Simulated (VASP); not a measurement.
## Geometry relaxation of Be₄TeSe₃ (part 4 of 4)

The same run, continued: Be₄TeSe₃ (P1, 8 atoms in the cell); Kohn-Sham DFT of a periodic cell, PBE, VASP PAW PBE potentials, recommended, no spin polarisation (VASP 6.6.1); cutoff 520 eV, 5×5×2 k-mesh, Gaussian smearing of 0.05 eV. The structure was built on a prototype by a generator; it need not be a known phase.

Geometry of the input (Å; fractional positions):
```
3.7192  -0.0380  -0.0263
-0.0380  3.6938  -0.0746
-0.0740  -0.2102  10.6654
Be 0.4933  0.0411  0.3790
Be 0.0927  0.4376  0.6249
Be 0.9606  0.4729  0.1239
Be 0.5304  0.9858  0.8512
Te 0.9712  0.0201  0.9912
Se 0.5688  0.4587  0.2397
Se 1.0000  0.9777  0.4922
Se 0.5502  0.5336  0.7273
```

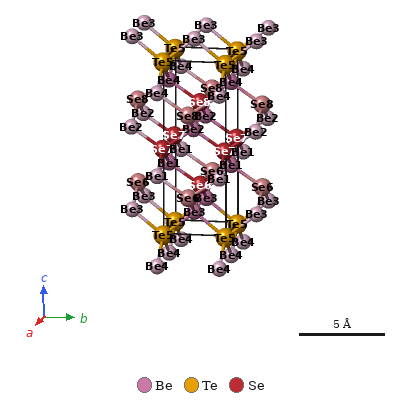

*The geometry at step 9, counting from 0 (ball-and-stick view of the cell of the calculation, seen slightly off an axis; neighbours outside the cell are drawn fainter; atoms are numbered from 1 in the order of the input).*

Parts of OUTCAR, continued
```
 k-point     5 :       0.2000    0.2000   -0.0000
  band No.  band energies     occupation
      1      -9.4689      2.00000
      2      -9.0231      2.00000
      3      -8.6121      2.00000
      4      -6.9388      2.00000
      5      -0.7830      2.00000
      6      -0.5324      2.00000
      7      -0.3622      2.00000
      8       0.0417      2.00000
      9       0.5229      2.00000
     10       0.7497      2.00000
     11       1.1978      2.00000
     12       1.5615      2.00000
     13       2.4101      2.00000
     14       2.5160      2.00000
     15       2.7179      2.00000
     16       2.8619      2.00000
     17       7.4280      0.00000
     18       8.4415      0.00000
     19       8.4786      0.00000
     20       8.9253      0.00000
     21       9.1874      0.00000

 [... the levels of 18 k-points are left out ...]

 k-point    24 :       0.4000    0.4000    0.5000
  band No.  band energies     occupation
      1      -8.6277      2.00000
      2      -8.5434      2.00000
      3      -8.4665      2.00000
      4      -6.1807      2.00000
      5      -1.1329      2.00000
      6      -1.0584      2.00000
      7      -0.8533      2.00000
      8      -0.7689      2.00000
      9      -0.0818      2.00000
     10      -0.0054      2.00000
     11       0.6872      2.00000
     12       0.9059      2.00000
     13       1.0802      2.00000
     14       1.1310      2.00000
     15       1.4632      2.00000
     16       1.5928      2.00000
     17       7.0336      0.00000
     18       7.1546      0.00000
     19       7.4066      0.00000
     20       7.5785      0.00000
     21       8.4580      0.00000

 [... further k-points ...]

------------------------ aborting loop because EDIFF is reached ----------------------------------------

  FORCE on cell =-STRESS in cart. coord.  units (eV):
  Direction    XX          YY          ZZ          XY          YZ          ZX
  --------------------------------------------------------------------------------------
  -------------------------------------------------------------------------------------
  Total        0.0907812     -0.0291913     -0.0081527     -0.0177730      0.0503623      0.0688363
  in kB        0.9726098     -0.3127493     -0.0873460     -0.1904157      0.5395710      0.7374977
  external PRESSURE =       0.1908382 kB  Pullay stress =       0.0000000 kB

 VOLUME and BASIS-vectors are now :
 -----------------------------------------------------------------------------
  energy-cutoff  :      520.00
  volume of cell :      149.54
      direct lattice vectors                 reciprocal lattice vectors
     3.758708876  0.001328801 -0.002057174     0.266048880 -0.000105194  0.000071288
     0.001488360  3.761967858 -0.003385864    -0.000093972  0.265818367  0.000003848
    -0.002833871 -0.000154092 10.575819894     0.000051721  0.000085082  0.094555332

 POSITION                                       TOTAL-FORCE (eV/Angst)
 -----------------------------------------------------------------------------------
      1.95900      3.72667      3.92321        -0.006098      0.015234     -0.004533
      0.08350      1.84754      6.46171        -0.008281     -0.011638     -0.014011
      0.07027      1.85071      1.39273         0.006328     -0.002504      0.002838
      1.95919      3.72547      8.98729        -0.020116      0.001369      0.001412
      0.07597      3.73070     10.47847         0.024434     -0.006245      0.005940
      1.95069      1.84887      2.65382         0.013133     -0.013561      0.010191
      0.08095      3.72738      5.19320        -0.004736      0.012678     -0.007011
      1.96221      1.84379      7.72864        -0.004664      0.004667      0.005174
 -----------------------------------------------------------------------------------
    total drift:                                0.008213      0.019481      0.022896

  FREE ENERGIE OF THE ION-ELECTRON SYSTEM (eV)
  ---------------------------------------------------
  free  energy   TOTEN  =       -33.9601307155 eV

  energy  without entropy=      -33.9601307155  energy(sigma->0) =      -33.96013072

 reached required accuracy - stopping structural energy minimisation
```

CONTCAR
```
Be4TeSe3
   1.00000000000000
     3.7587088755273634    0.0013288010309142   -0.0020571736901556
     0.0014883601475458    3.7619678580319782   -0.0033858636809722
    -0.0028338707201373   -0.0001540922838786   10.5758198939350638
  Be              Te              Se
     4     1     3
Direct
     0.5210781966213982    0.9904479906133634    0.3713787534799723
     0.0224810262115697    0.4911260595164243    0.6111502593132058
     0.0185985390082554    0.4919510407589464    0.1318508533762870
     0.5214892857387690    0.9901480571622867    0.8502142111455493
     0.0205663006580870    0.9917204786094423    0.9911169202429096
     0.5189729448377151    0.4912913172051512    0.2511909915154881
     0.0215144261071564    0.9908172076534385    0.4913659145962686
     0.5224005008170562    0.4899585284809432    0.7310428563303192

  0.00000000E+00  0.00000000E+00  0.00000000E+00
  0.00000000E+00  0.00000000E+00  0.00000000E+00
  0.00000000E+00  0.00000000E+00  0.00000000E+00
  0.00000000E+00  0.00000000E+00  0.00000000E+00
  0.00000000E+00  0.00000000E+00  0.00000000E+00
  0.00000000E+00  0.00000000E+00  0.00000000E+00
  0.00000000E+00  0.00000000E+00  0.00000000E+00
  0.00000000E+00  0.00000000E+00  0.00000000E+00
```

Trajectory as extended XYZ (Å, eV, eV/Å), 18 frames, from step=0 to step=17
```
8
Lattice="3.7192 -0.0380 -0.0263 -0.0380 3.6938 -0.0746 -0.0740 -0.2102 10.6654" Properties=species:S:1:pos:R:3:forces:R:3 step=0 energy=-32.08254
Be    1.8052    0.0533    4.0260    0.3861  -0.7380  -0.6031
Be    0.2817    1.4815    6.6303   -1.7837   0.5347  -1.2820
Be    3.5454    1.6843    1.2606    2.6034   1.7646  -0.4013
Be    1.8722    3.4421    8.9911   -1.5598   1.0755  -0.2276
Te    3.5380   -0.1710   10.5442    1.9361  -2.0632  -0.7744
Se    2.0802    1.6224    2.5069   -3.4096   0.8349   2.3913
Se    3.6456    3.4701    5.1502    0.6371  -0.0944   0.1872
Se    1.9722    1.7971    7.7027    1.1903  -1.3141   0.7098
8
Lattice="3.8543 -0.0181 -0.0085 -0.0183 3.7944 0.0268 -0.0212 0.0844 11.0319" Properties=species:S:1:pos:R:3:forces:R:3 step=1 energy=-33.36441
Be    1.9116    0.1416    4.1468    0.1550  -0.9147   0.0552
Be    0.2465    1.7357    6.8415   -0.2677   0.5600  -0.4868
Be    3.8216    1.8752    1.3541    0.2753  -0.3822   0.6980
Be    1.9305    3.8552    9.4021   -0.0139   0.2126  -0.0649
Te    3.7996    3.8340   10.9126    0.4118   0.1638  -0.0950
Se    2.0091    1.7941    2.7710   -0.4378   1.0264  -0.4996
Se    0.0035    3.7472    5.4653    0.4139   0.0577   0.1748
Se    2.1547    2.0122    8.0670   -0.5367  -0.7237   0.2182
8
Lattice="3.8403 -0.0202 -0.0103 -0.0203 3.7840 0.0163 -0.0267 0.0539 10.9939" Properties=species:S:1:pos:R:3:forces:R:3 step=2 energy=-33.37432
Be    1.9006    0.1325    4.1343    0.1859  -0.9005  -0.0097
Be    0.2501    1.7094    6.8197   -0.3514   0.5723  -0.5404
Be    3.7930    1.8555    1.3444    0.3825  -0.2302   0.6352
Be    1.9245    3.8125    9.3596   -0.1417   0.2824  -0.0774
Te    3.7686    3.8017   10.8667    0.5289  -0.0060  -0.1086
Se    2.0164    1.7764    2.7437   -0.6085   1.0158  -0.3474
Se   -0.0044    3.7225    5.4354    0.4428   0.0356   0.1712
Se    2.1359    1.9899    8.0293   -0.4384  -0.7693   0.2771
8
Lattice="3.7704 -0.0100 0.0024 -0.0100 3.7635 0.0191 0.0098 0.0626 10.7752" Properties=species:S:1:pos:R:3:forces:R:3 step=3 energy=-33.72177
Be    1.8909    0.0929    4.0539    0.2387  -0.6292  -0.2559
Be    0.2441    1.7368    6.6527   -0.2141   0.5164  -0.2754
Be   -0.0019    1.8677    1.3561    0.2505  -0.2316   0.4464
Be    1.9231    0.0616    9.1586    0.1472   0.0184  -0.0991
Te    0.0124    3.7960   10.6535    0.1729   0.1463   0.1173
Se    1.9427    1.8276    2.6968   -0.2681   0.6219  -0.0852
Se    0.0479    3.7079    5.3396    0.1436  -0.0527   0.0784
Se    2.1159    1.9464    7.8957   -0.4707  -0.3895   0.0735
8
Lattice="3.7213 -0.0029 0.0113 -0.0027 3.7491 0.0210 0.0354 0.0688 10.6217" Properties=species:S:1:pos:R:3:forces:R:3 step=4 energy=-33.79927
Be    1.8839    0.0653    3.9975    0.3039  -0.3828  -0.3949
Be    0.2402    1.7559    6.5358   -0.0933   0.4342  -0.0637
Be    0.0296    1.8621    1.3568    0.0471  -0.2347   0.2498
Be    1.9080    0.0847    9.0291    0.4438  -0.2405  -0.1353
Te    0.0711    3.7779   10.4968   -0.1819   0.2368   0.3366
Se    1.8914    1.8632    2.6638    0.0645   0.2957   0.1074
Se    0.0845    3.6978    5.2723   -0.0897  -0.0725   0.0203
Se    2.1020    1.9160    7.8017   -0.4944  -0.0361  -0.1203
8
Lattice="3.7418 0.0030 -0.0073 0.0032 3.7562 -0.0029 -0.0173 0.0014 10.5915" Properties=species:S:1:pos:R:3:forces:R:3 step=5 energy=-33.87827
Be    1.8940    0.0101    3.9543    0.1113  -0.1104  -0.1739
Be    0.1992    1.7496    6.4928   -0.2155   0.2816  -0.0016
Be    0.0377    1.8446    1.3615   -0.1200   0.0469   0.0949
Be    1.8932    0.0230    8.9852    0.1633  -0.2224   0.0422
Te    0.0251    3.7275   10.4586    0.0393   0.0206   0.2112
Se    1.8816    1.8828    2.6406    0.2739  -0.0834   0.1321
Se    0.0662    3.6678    5.2372    0.0111   0.0165  -0.1488
Se    2.0477    1.8597    7.7556   -0.2634   0.0506  -0.1562
8
Lattice="3.7492 0.0051 -0.0140 0.0053 3.7588 -0.0115 -0.0363 -0.0228 10.5807" Properties=species:S:1:pos:R:3:forces:R:3 step=6 energy=-33.88418
Be    1.9029    3.7491    3.9273    0.0501   0.0033  -0.0736
Be    0.1846    1.7473    6.4773   -0.2564   0.2218   0.0228
Be    0.0406    1.8383    1.3632   -0.1812   0.1456   0.0466
Be    1.8879    0.0008    8.9695    0.0731  -0.2141   0.1000
Te    0.0086    3.7094   10.4448    0.1133  -0.0604   0.1623
Se    1.8780    1.8898    2.6323    0.3380  -0.2247   0.1126
Se    0.0596    3.6571    5.2246    0.0507   0.0580  -0.2119
Se    2.0281    1.8394    7.7391   -0.1876   0.0704  -0.1588
8
Lattice="3.7633 0.0047 -0.0044 0.0049 3.7668 -0.0073 -0.0093 -0.0111 10.5886" Properties=species:S:1:pos:R:3:forces:R:3 step=7 energy=-33.91497
Be    1.9275    3.7531    3.9294    0.0619   0.0191   0.0112
Be    0.1837    1.7789    6.4829   -0.2307   0.1032  -0.0507
Be    0.0365    1.8491    1.3742   -0.0379   0.0868   0.0701
Be    1.9271   -0.0038    8.9847    0.0646  -0.1296   0.0997
Te    0.0416    3.7277   10.4701    0.0837  -0.0231   0.0542
Se    1.9088    1.8910    2.6492    0.1671  -0.2304   0.0088
Se    0.0762    3.6731    5.2214    0.0272   0.1691  -0.1436
Se    2.0370    1.8523    7.7426   -0.1360   0.0049  -0.0496
8
Lattice="3.7804 0.0042 0.0074 0.0044 3.7765 -0.0023 0.0236 0.0031 10.5982" Properties=species:S:1:pos:R:3:forces:R:3 step=8 energy=-33.92610
Be    1.9575    3.7580    3.9320    0.0818   0.0393   0.1125
Be    0.1825    1.8174    6.4896   -0.1902  -0.0257  -0.1307
Be    0.0315    1.8622    1.3876    0.1282   0.0118   0.0776
Be    1.9794    3.7671    9.0011    0.0539  -0.0387   0.0946
Te    0.0819    3.7500   10.5010    0.0303   0.0407  -0.0831
Se    1.9463    1.8925    2.6698   -0.0435  -0.2221  -0.0868
Se    0.0964    3.6926    5.2176    0.0099   0.2516  -0.0522
Se    2.0476    1.8681    7.7466   -0.0705  -0.0570   0.0681
8
Lattice="3.7623 0.0006 0.0063 0.0008 3.7620 0.0017 0.0207 0.0142 10.5486" Properties=species:S:1:pos:R:3:forces:R:3 step=9 energy=-33.94616
Be    1.9561    3.7414    3.9162    0.0682  -0.0184   0.0794
Be    0.1488    1.8337    6.4503   -0.1284  -0.0315  -0.0800
Be    0.0316    1.8620    1.3955    0.1894  -0.0547   0.0072
Be    1.9759    3.7448    8.9723   -0.0121   0.0134   0.0080
Te    0.0832    3.7483   10.4617    0.0587   0.0402  -0.0570
Se    1.9466    1.8656    2.6597   -0.1247  -0.0660  -0.0460
Se    0.0947    3.7037    5.1833   -0.0098   0.1898  -0.0078
Se    2.0127    1.8636    7.7081   -0.0414  -0.0727   0.0963
8
Lattice="3.7567 -0.0005 0.0060 -0.0003 3.7576 0.0029 0.0199 0.0176 10.5335" Properties=species:S:1:pos:R:3:forces:R:3 step=10 energy=-33.94727
Be    1.9557    3.7364    3.9114    0.0634  -0.0379   0.0675
Be    0.1386    1.8386    6.4383   -0.1092  -0.0329  -0.0673
Be    0.0316    1.8620    1.3979    0.2096  -0.0750  -0.0171
Be    1.9748    3.7380    8.9635   -0.0320   0.0298  -0.0205
Te    0.0836    3.7478   10.4497    0.0633   0.0451  -0.0428
Se    1.9466    1.8575    2.6566   -0.1508  -0.0141  -0.0356
Se    0.0942    3.7071    5.1728   -0.0192   0.1580   0.0164
Se    2.0021    1.8623    7.6963   -0.0251  -0.0730   0.0994
8
Lattice="3.7620 -0.0017 -0.0042 -0.0016 3.7616 -0.0028 -0.0089 0.0016 10.5611" Properties=species:S:1:pos:R:3:forces:R:3 step=11 energy=-33.95667
Be    1.9565    3.7292    3.9154   -0.0174  -0.0189  -0.0055
Be    0.1004    1.8351    6.4426   -0.0616   0.0495   0.0397
Be    0.0440    1.8584    1.4025    0.0624  -0.0091  -0.0541
Be    1.9543    3.7238    8.9785   -0.0448   0.0281  -0.0176
Te    0.0620    3.7401   10.4704    0.0460  -0.0362  -0.0091
Se    1.9350    1.8454    2.6532    0.0151   0.0291   0.0034
Se    0.0791    3.7233    5.1761    0.0045  -0.0121   0.0444
Se    1.9727    1.8451    7.7143   -0.0042  -0.0303  -0.0012
8
Lattice="3.7622 -0.0018 -0.0047 -0.0016 3.7618 -0.0030 -0.0102 0.0009 10.5624" Properties=species:S:1:pos:R:3:forces:R:3 step=12 energy=-33.95668
Be    1.9565    3.7288    3.9155   -0.0216  -0.0177  -0.0086
Be    0.0987    1.8350    6.4428   -0.0599   0.0533   0.0443
Be    0.0446    1.8583    1.4027    0.0551  -0.0064  -0.0558
Be    1.9534    3.7231    8.9792   -0.0460   0.0286  -0.0182
Te    0.0610    3.7398   10.4714    0.0471  -0.0386  -0.0078
Se    1.9345    1.8448    2.6531    0.0238   0.0324   0.0075
Se    0.0784    3.7240    5.1763    0.0072  -0.0227   0.0438
Se    1.9713    1.8443    7.7151   -0.0057  -0.0288  -0.0053
8
Lattice="3.7643 -0.0009 -0.0010 -0.0007 3.7631 -0.0010 0.0001 0.0065 10.5762" Properties=species:S:1:pos:R:3:forces:R:3 step=13 energy=-33.95832
Be    1.9618    3.7308    3.9244   -0.0071  -0.0033   0.0012
Be    0.0985    1.8436    6.4546   -0.0213   0.0221   0.0311
Be    0.0525    1.8588    1.4017    0.0365  -0.0182  -0.0261
Be    1.9609    3.7313    8.9937    0.0144   0.0000  -0.0089
Te    0.0766    3.7442   10.4864   -0.0130  -0.0234  -0.0169
Se    1.9397    1.8487    2.6597    0.0418   0.0133  -0.0080
Se    0.0849    3.7287    5.1879   -0.0140  -0.0021   0.0342
Se    1.9787    1.8465    7.7284   -0.0374   0.0116  -0.0067
8
Lattice="3.7649 -0.0006 0.0001 -0.0004 3.7635 -0.0004 0.0031 0.0081 10.5802" Properties=species:S:1:pos:R:3:forces:R:3 step=14 energy=-33.95837
Be    1.9634    3.7314    3.9271   -0.0024  -0.0003   0.0031
Be    0.0985    1.8461    6.4581   -0.0108   0.0116   0.0261
Be    0.0549    1.8590    1.4014    0.0325  -0.0230  -0.0176
Be    1.9631    3.7338    8.9980    0.0333  -0.0096  -0.0069
Te    0.0813    3.7455   10.4909   -0.0367  -0.0074  -0.0109
Se    1.9412    1.8498    2.6617    0.0469   0.0056  -0.0183
Se    0.0869    3.7301    5.1913   -0.0174  -0.0001   0.0264
Se    1.9809    1.8471    7.7323   -0.0455   0.0232  -0.0018
8
Lattice="3.7599 0.0004 0.0002 0.0006 3.7600 -0.0010 0.0035 0.0066 10.5741" Properties=species:S:1:pos:R:3:forces:R:3 step=15 energy=-33.95938
Be    1.9614    3.7265    3.9245    0.0022   0.0144   0.0129
Be    0.0932    1.8478    6.4578   -0.0019  -0.0121   0.0075
Be    0.0625    1.8546    1.3962    0.0154  -0.0177   0.0117
Be    1.9622    3.7300    8.9909    0.0245  -0.0180  -0.0036
Te    0.0829    3.7381   10.4829   -0.0268   0.0025  -0.0249
Se    1.9438    1.8497    2.6587    0.0474  -0.0174  -0.0166
Se    0.0870    3.7263    5.1920   -0.0261   0.0178  -0.0025
Se    1.9742    1.8445    7.7277   -0.0346   0.0306   0.0156
8
Lattice="3.7582 0.0008 0.0002 0.0009 3.7587 -0.0012 0.0036 0.0061 10.5720" Properties=species:S:1:pos:R:3:forces:R:3 step=16 energy=-33.95943
Be    1.9607    3.7248    3.9236    0.0029   0.0206   0.0168
Be    0.0914    1.8483    6.4577    0.0003  -0.0186   0.0014
Be    0.0651    1.8530    1.3944    0.0080  -0.0152   0.0229
Be    1.9619    3.7287    8.9885    0.0205  -0.0198  -0.0013
Te    0.0834    3.7356   10.4801   -0.0217  -0.0022  -0.0257
Se    1.9447    1.8496    2.6576    0.0448  -0.0240  -0.0187
Se    0.0870    3.7250    5.1922   -0.0316   0.0231  -0.0186
Se    1.9719    1.8436    7.7261   -0.0233   0.0360   0.0232
8
Lattice="3.7587 0.0013 -0.0021 0.0015 3.7620 -0.0034 -0.0028 -0.0002 10.5758" Properties=species:S:1:pos:R:3:forces:R:3 step=17 energy=-33.96013
Be    1.9590    3.7267    3.9232   -0.0061   0.0152  -0.0045
Be    0.0835    1.8475    6.4617   -0.0083  -0.0116  -0.0140
Be    0.0703    1.8507    1.3927    0.0063  -0.0025   0.0028
Be    1.9592    3.7255    8.9873   -0.0201   0.0014   0.0014
Te    0.0760    3.7307   10.4785    0.0244  -0.0062   0.0059
Se    1.9507    1.8489    2.6538    0.0131  -0.0136   0.0102
Se    0.0809    3.7274    5.1932   -0.0047   0.0127  -0.0070
Se    1.9622    1.8438    7.7286   -0.0047   0.0047   0.0052
```

Results in brief

```csv
quantity,value
outcome,converged
space group (tolerance 0.01 Å),P1 (1)
electrons treated,32
free energy,−33.9601 eV
Fermi energy,4.141 eV
gap on the k-point mesh,2.14 eV
pressure,0.02 GPa
final volume,149.54 Å³
largest force (length of the vector) at the end,0.026 eV/Å
final cell,"a = 3.759 Å, b = 3.762 Å, c = 10.576 Å, α = 90.05°, β = 90.05°, γ = 89.96°"
wall time,6.6 min
peak memory,0.22 GiB
```

Hardware used: one MPI rank of Intel Xeon Platinum 8259CL (Skylake/Cascade Lake). The host was shared with other jobs.

Follow-up:

There is a warning in the output of the VASP run above:

```
You have a (more or less) 'small supercell' and for smaller cells
it is recommended to use the reciprocal-space projection scheme!
The real-space optimization is not efficient for small cells and it
is also less accurate ...
Therefore, set LREAL=.FALSE. in the INCAR file.
```

LREAL = Auto evaluates the projectors on a real-space grid. That approximation is meant to save time in large cells, and LREAL = .FALSE. avoids its error.

The run was repeated with this line in the INCAR, and nothing else changed:

```
LREAL = .FALSE.
```

The warning no longer appears.

|  | first run | second run |
| --- | --- | --- |
| energy per atom, σ → 0 (eV) | -4.2450 | -4.2448 |
| relaxed volume per atom (Å³) | 18.69 | 18.70 |
| relaxed length of the first cell vector (Å) | 3.759 | 3.762 |
| relaxed length of the second cell vector (Å) | 3.762 | 3.761 |
| relaxed length of the third cell vector (Å) | 10.576 | 10.574 |
| gap on the k mesh (eV) | 2.14 | 2.14 |

Here the values hardly move, which could only be known by checking.

Both runs used VASP 6.6.1, the later one in a build with local bug fixes. The second took 289 s on one core of an Intel Xeon 6975P-C, on a shared host.

Launch command:

```sh
cat potpaw_PBE.64/Be/POTCAR potpaw_PBE.64/Te/POTCAR potpaw_PBE.64/Se/POTCAR > POTCAR
mpirun -np 1 vasp_std > vasp.out
```
